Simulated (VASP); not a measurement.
# Workfunction calculation, with input and output: Ir (part 2 of 2)

The same run, continued: Ir (slab, 6 atoms in the cell); Kohn-Sham DFT of a periodic cell, PBE, VASP PAW PBE potentials, recommended, no spin polarisation (VASP 6.6.1); cutoff 520 eV, 14×14×1 k-mesh, methfessel-paxton of 0.1 eV. 

Geometry of the input (Å; fractional positions):
```
2.7193  0.0000  0.0000
-1.3597  2.3550  0.0000
0.0000  0.0000  32.5142
Ir 0.6667  0.3333  0.3289
Ir 0.3333  0.6667  0.3966
Ir 0.0000  0.0000  0.4654
Ir 0.6667  0.3333  0.5346
Ir 0.3333  0.6667  0.6034
Ir 0.0000  0.0000  0.6711
```

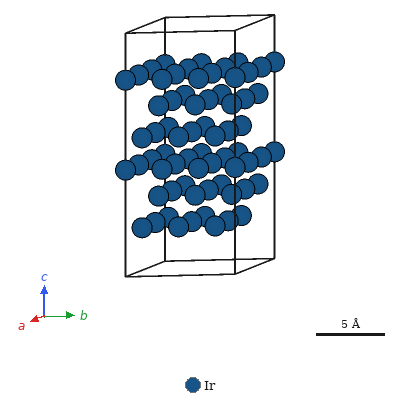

Fig. 1: The structure (spheres-only view of the 3 × 3 repeat of the cell, with the vacuum cut short, seen slightly off an axis).

### Parts of OUTCAR, continued
```
   k-points           NKPTS =     24   k-points in BZ     NKDIM =     24   number of bands    NBANDS=     32
   number of dos      NEDOS =    301   number of ions     NIONS =      6
   total plane-waves  NPLWV = 100000
   dimension x,y,z NGX =    20 NGY =   20 NGZ =  250
   dimension x,y,z NGXF=    40 NGYF=   40 NGZF=  500
   ions per type =               6
   NGX,Y,Z   is equivalent  to a cutoff of  12.23, 12.23, 12.78 a.u.
   NGXF,Y,Z  is equivalent  to a cutoff of  24.45, 24.45, 25.57 a.u.
 SYSTEM =  unknown system
   PREC   = accura    normal or accurate (medium, high low for compatibility)
   ISTART =      0    job   : 0-new  1-cont  2-samecut
   ICHARG =      2    charge: 1-file 2-atom 10-const
   ISPIN  =      1    spin polarized calculation?
   LNONCOLLINEAR =      F non collinear calculations
   LSORBIT =      F    spin-orbit coupling
   LASPH  =      T    aspherical Exc in radial PAW
   ENCUT  =  520.0 eV  38.22 Ry    6.18 a.u.   5.06  5.06 60.45*2*pi/ulx,y,z
   NELM   =     80;   NELMIN=  2; NELMDL= -5     # of ELM steps
   EDIFF  = 0.1E-06   stopping-criterion for ELM
   LREAL  =      F    real-space projection
   EDIFFG = 0.1E-05   stopping-criterion for IOM
   NSW    =      0    number of steps for IOM
   IBRION =     -1    ionic relax: 0-MD 1-quasi-New 2-CG
   NFREE  =      0    steps in history (QN), initial steepest desc. (CG)
   ISIF   =      2    stress and relaxation
   ISYM   =      2    0-nonsym 1-usesym 2-fastsym
   POTIM  = 0.5000    time-step for ionic-motion
   TEBEG  =    0.0;   TEEND  =   0.0 temperature during run
   PSTRESS=    0.0 pullay stress
   NELECT =      54.0000    total number of electrons
   NUPDOWN=      -1.0000    fix difference up-down
   EMIN   =  10.00;   EMAX   =-10.00  energy-range for DOS
   EFERMI =   0.00;   METHOD = LEGACY
   ISMEAR =     1;   SIGMA  =   0.10  broadening in eV -4-tet -1-fermi 0-gaus
   EFERMI_NEDOS =   21; number of points for ismear=-14 and -15
   IALGO  =     68    algorithm
   IMIX   =      4    mixing-type and parameters
     AMIX     =   0.40;   BMIX     =  1.00
     AMIX_MAG =   1.60;   BMIX_MAG =  1.00
  volume/ion in A,a.u.               =      34.70       234.20
  Fermi-wavevector in a.u.,A,eV,Ry     =   1.043987  1.972849 14.829110  1.089909
  Thomas-Fermi vector in A             =   2.178720
   LORBIT       =      0    0 simple, 1 ext, 2 COOP (PROOUT), +10 PAW based schemes
   GGA     = PE    functional components
   LHFCALC =     F    Hartree Fock is set to
   AEXX    =    0.0000 exact exchange contribution
   IVDW    =     0    specifies the selected vdW correction
   LEPSILON=     F    determine dielectric tensor
   LRPA    =     F    only Hartree local field effects (RPA)
 non-spin polarized calculation
 RMM-DIIS sequential band-by-band and
 Methfessel and Paxton  Order N= 1 SIGMA  =   0.10
  energy-cutoff  :      520.00
  volume of cell :      208.23
 maximum number of plane-waves:      5649
   NGX = 11   NGY = 11   NGZ =121

 number of electron      54.0000002 magnetization

 dipolmoment           0.000000      0.000000     -0.000648 electrons x Angstroem

 Free energy of the ion-electron system (eV)
  ---------------------------------------------------
  ext. energy  EPLUGINS =         0.00000000
  ---------------------------------------------------
  free energy    TOTEN  =       -51.25847163 eV

  energy without entropy =      -51.25969597  energy(sigma->0) =      -51.25887974

 E-fermi :   0.9363     XC(G=0):  -6.3384

 val. band max:        0.9264412743   @ k =   0.2857  -0.0000   0.0000
 cond. band min:       0.9469933321   @ k =   0.2143   0.0714   0.0000
 fundamental gap:      0.0205520578
 Fermi energy:         0.9362809160

 k-point     1 :       0.0000    0.0000    0.0000
  band No.  band energies     occupation
      1      -9.7230      2.00000
      2      -9.0013      2.00000
      3      -7.9553      2.00000
      4      -7.1361      2.00000
      5      -6.8010      2.00000
      6      -6.7597      2.00000
      7      -3.1981      2.00000
      8      -3.1684      2.00000
      9      -2.8297      2.00000
     10      -2.8297      2.00000
     11      -2.8046      2.00000
     12      -2.7168      2.00000
     13      -2.7168      2.00000
     14      -2.5932      2.00000
     15      -2.5932      2.00000
     16      -2.4964      2.00000
     17      -2.4964      2.00000
     18      -2.4333      2.00000
     19      -2.0542      2.00000
     20      -2.0542      2.00000
     21      -1.9964      2.00000
     22      -1.9964      2.00000
     23      -1.3415      2.00000
     24      -0.2228      2.00000
     25      -0.2228      2.00000
     26      -0.1951      2.00000
     27      -0.1951      2.00000
     28       0.1091      2.00000
     29       0.1091      2.00000
     30       0.6159      2.00006
     31       0.7334      2.01453
     32       1.0096      0.05800

 k-point     2 :       0.0714   -0.0000    0.0000
  band No.  band energies     occupation
      1      -9.5254      2.00000
      2      -8.8087      2.00000
      3      -7.7635      2.00000
      4      -6.9401      2.00000
      5      -6.6069      2.00000
      6      -6.5635      2.00000
      7      -3.3903      2.00000
      8      -3.3196      2.00000
      9      -2.9879      2.00000
     10      -2.9311      2.00000
     11      -2.8123      2.00000
     12      -2.7143      2.00000
     13      -2.6722      2.00000
     14      -2.5921      2.00000
     15      -2.4726      2.00000
     16      -2.4530      2.00000
     17      -2.4158      2.00000
     18      -2.3503      2.00000
     19      -2.1786      2.00000
     20      -2.0240      2.00000
     21      -1.9172      2.00000
     22      -1.8464      2.00000
     23      -1.6318      2.00000
     24      -0.5298      2.00000
     25      -0.4867      2.00000
     26      -0.2210      2.00000
     27      -0.1387      2.00000
     28       0.0143      2.00000
     29       0.1055      2.00000
     30       0.1556      2.00000
     31       0.4253      2.00000
     32       0.7467      2.02208

 k-point     3 :       0.1429   -0.0000    0.0000
  band No.  band energies     occupation
      1      -8.9626      2.00000
      2      -8.2700      2.00000
      3      -7.2419      2.00000
      4      -6.4141      2.00000
      5      -6.0815      2.00000
      6      -6.0303      2.00000
      7      -3.8892      2.00000
      8      -3.6219      2.00000
      9      -3.4259      2.00000
     10      -3.3294      2.00000
     11      -3.1532      2.00000
     12      -2.8579      2.00000
     13      -2.5954      2.00000
     14      -2.4843      2.00000
     15      -2.3173      2.00000
     16      -2.2830      2.00000
     17      -2.2125      2.00000
     18      -2.1627      2.00000
     19      -2.0347      2.00000
     20      -1.9724      2.00000
     21      -1.9481      2.00000
     22      -1.5636      2.00000
     23      -1.4188      2.00000
     24      -1.0187      2.00000
     25      -0.8120      2.00000
     26      -0.7161      2.00000
     27      -0.4927      2.00000
     28      -0.2143      2.00000
     29      -0.0425      2.00000
     30       0.2158      2.00000
     31       0.7683      2.03884
     32       0.8079      2.06991

 k-point     4 :       0.2143   -0.0000    0.0000
  band No.  band energies     occupation
      1      -8.1402      2.00000
      2      -7.5232      2.00000
      3      -6.6031      2.00000
      4      -5.8606      2.00000
      5      -5.4791      2.00000
      6      -5.3595      2.00000
      7      -4.5018      2.00000
      8      -4.0385      2.00000
      9      -3.8396      2.00000
     10      -3.6632      2.00000
     11      -3.5358      2.00000
     12      -2.9994      2.00000
     13      -2.7204      2.00000
     14      -2.6213      2.00000
     15      -2.5131      2.00000
     16      -2.2398      2.00000
     17      -2.1344      2.00000
     18      -1.8278      2.00000
     19      -1.7045      2.00000
     20      -1.5847      2.00000
     21      -1.5363      2.00000
     22      -1.3485      2.00000
     23      -1.1029      2.00000
     24      -1.0974      2.00000
     25      -0.7806      2.00000
     26      -0.5847      2.00000
     27      -0.4342      2.00000
     28      -0.0692      2.00000
     29       0.1577      2.00000
     30       0.3173      2.00000
     31       0.7880      2.05678
     32       1.3333     -0.00000

 k-point     5 :       0.2857   -0.0000    0.0000
  band No.  band energies     occupation
      1      -7.2975      2.00000
      2      -6.8294      2.00000
      3      -6.2481      2.00000
      4      -5.7733      2.00000
      5      -5.3073      2.00000
      6      -5.2230      2.00000
      7      -4.8904      2.00000
      8      -4.6300      2.00000
      9      -4.0411      2.00000
     10      -3.5711      2.00000
     11      -3.3458      2.00000
     12      -3.1577      2.00000
     13      -2.7229      2.00000
     14      -2.4761      2.00000
     15      -2.2407      2.00000
     16      -2.2300      2.00000
     17      -1.9478      2.00000
     18      -1.7799      2.00000
     19      -1.7492      2.00000
     20      -1.7217      2.00000
     21      -1.0888      2.00000
     22      -0.6516      2.00000
     23      -0.4736      2.00000
     24      -0.2811      2.00000
     25      -0.2067      2.00000
     26       0.0297      2.00000
     27       0.3331      2.00000
     28       0.5047      2.00000
     29       0.5111      2.00000
     30       0.6958      2.00350
     31       0.9264      1.16565
     32       1.4931     -0.00000

 [... the levels of 18 k-points are left out ...]

 k-point    24 :       0.3571    0.2857    0.0000
  band No.  band energies     occupation
      1      -5.4140      2.00000
      2      -5.1763      2.00000
      3      -5.0391      2.00000
      4      -4.9404      2.00000
      5      -4.6804      2.00000
      6      -4.5462      2.00000
      7      -4.4505      2.00000
      8      -4.2901      2.00000
      9      -4.2299      2.00000
     10      -3.9674      2.00000
     11      -3.9154      2.00000
     12      -3.2578      2.00000
     13      -3.0683      2.00000
     14      -2.8292      2.00000
     15      -2.7193      2.00000
     16      -2.1620      2.00000
     17      -2.1057      2.00000
     18      -1.7669      2.00000
     19      -1.7432      2.00000
     20      -1.1307      2.00000
     21      -0.8491      2.00000
     22      -0.6187      2.00000
     23      -0.3085      2.00000
     24      -0.1565      2.00000
     25       0.8960      1.62393
     26       0.9767      0.37439
     27       1.2805     -0.00001
     28       1.3670     -0.00000
     29       1.5754     -0.00000
     30       1.6214     -0.00000
     31       6.0246      0.00000
     32       6.0898      0.00000

------------------------ aborting loop because EDIFF is reached ----------------------------------------

 vacuum level on the upper side and lower side of the slab       (xc-potential included)        -0.134        -0.118

  FORCE on cell =-STRESS in cart. coord.  units (eV):
  Direction    XX          YY          ZZ          XY          YZ          ZX
  --------------------------------------------------------------------------------------
  -------------------------------------------------------------------------------------
  Total       -1.0119007     -1.0119007     -0.1124600      0.0000000      0.0000000      0.0000000
  in kB       -7.7860201     -7.7860198     -0.8653176      0.0000000      0.0000000      0.0000000
  external PRESSURE =      -5.4791192 kB  Pullay stress =       0.0000000 kB

 VOLUME and BASIS-vectors are now :
 -----------------------------------------------------------------------------
  energy-cutoff  :      520.00
  volume of cell :      208.23
      direct lattice vectors                 reciprocal lattice vectors
     2.719347000  0.000000000  0.000000000     0.367735342  0.212312103  0.000000000
    -1.359673500  2.355023540  0.000000000     0.000000000  0.424624206  0.000000000
     0.000000000  0.000000000 32.514201280     0.000000000  0.000000000  0.030755792

 POSITION                                       TOTAL-FORCE (eV/Angst)
 -----------------------------------------------------------------------------------
      1.35967      0.78501     10.69337        -0.000000      0.000000      0.000340
      0.00000      1.57001     12.89513         0.000000      0.000000      0.004581
      0.00000      0.00000     15.13197        -0.000000      0.000000      0.008694
      1.35967      0.78501     17.38233         0.000000      0.000000     -0.008694
      0.00000      1.57001     19.61907        -0.000000      0.000000     -0.004581
      0.00000      0.00000     21.82083         0.000000     -0.000000     -0.000340
 -----------------------------------------------------------------------------------
    total drift:                               -0.000497      0.000287     -0.080023

  FREE ENERGIE OF THE ION-ELECTRON SYSTEM (eV)
  ---------------------------------------------------
  free  energy   TOTEN  =       -51.2584716268 eV

  energy  without entropy=      -51.2596959731  energy(sigma->0) =      -51.25887974

 vacuum level on the upper side and lower side of the slab         6.429         6.447
```

### CONTCAR
```
Ir
   1.00000000000000
     2.7193470000000000    0.0000000000000000    0.0000000000000000
    -1.3596735000000000    2.3550235399999999    0.0000000000000000
     0.0000000000000000    0.0000000000000000   32.5142012800000018
  Ir
     6
Direct
     0.6666669999999968    0.3333330000000032    0.3288830841876660
     0.3333340000000007    0.6666659999999993    0.3965999231537864
     0.0000000000000000    0.0000000000000000    0.4653958692228528
     0.6666669999999968    0.3333330000000032    0.5346072407771416
     0.3333340000000007    0.6666659999999993    0.6034000768462136
     0.0000000000000000    0.0000000000000000    0.6711169158123340

  0.00000000E+00  0.00000000E+00  0.00000000E+00
  0.00000000E+00  0.00000000E+00  0.00000000E+00
  0.00000000E+00  0.00000000E+00  0.00000000E+00
  0.00000000E+00  0.00000000E+00  0.00000000E+00
  0.00000000E+00  0.00000000E+00  0.00000000E+00
  0.00000000E+00  0.00000000E+00  0.00000000E+00
```

### Key numbers

```csv
quantity,value
outcome,converged
electrons treated,54
free energy,−51.2585 eV
Fermi energy of the self-consistent step,0.936 eV
gap on the k-point mesh,none (metallic)
largest force (length of the vector),0.009 eV/Å
wall time,3.9 min (CPU time 7.4 min)
peak memory,0.36 GiB
```

Spin–orbit coupling is left out, which matters for Ir.

Hardware used: 2 MPI ranks of Intel Xeon Platinum 8488C (Sapphire Rapids). The host was shared with other jobs.

Refining the calculation:

There is a warning in the output of the VASP run above:

```
Your highest band is occupied at some k-points! Unless you are
performing a calculation for an insulator or semiconductor, without
unoccupied bands, you have included TOO FEW BANDS!! Please increase
the parameter NBANDS in file INCAR to ensure that the highest band
is unoccupied at all k-points. It is always recommended to include
a few unoccupied bands to accelerate the convergence of
molecular-dynamics runs (even for insulators or semiconductors),
since the presence of unoccupied bands improves wavefunction
prediction and helps to suppress 'band-crossings'.
```

With 32 bands the highest one wasn't always empty. A run without an empty band can't tell whether further states should be occupied, and if they should, its results are off.

The run was repeated with this line in the INCAR, all else as before:

```
NBANDS = 45
```

The warning no longer appears.

|  | first run | second run |
| --- | --- | --- |
| energy per atom, σ → 0 (eV) | -8.5431 | -8.5435 |
| pressure (GPa) | -0.55 | -0.55 |
| largest force on an atom (eV/Å) | 0.009 | 0.007 |

Here the changes are small in absolute terms, which could only be known by checking.

Both runs used VASP 6.6.1, the later one in a build with local bug fixes. The second took 8.1 min on one core of an Intel Xeon 6975P-C, on a shared host.

The run was started with:

```sh
cat potpaw_PBE.64/Ir/POTCAR > POTCAR
mpirun -np 2 vasp_std > vasp.out
```
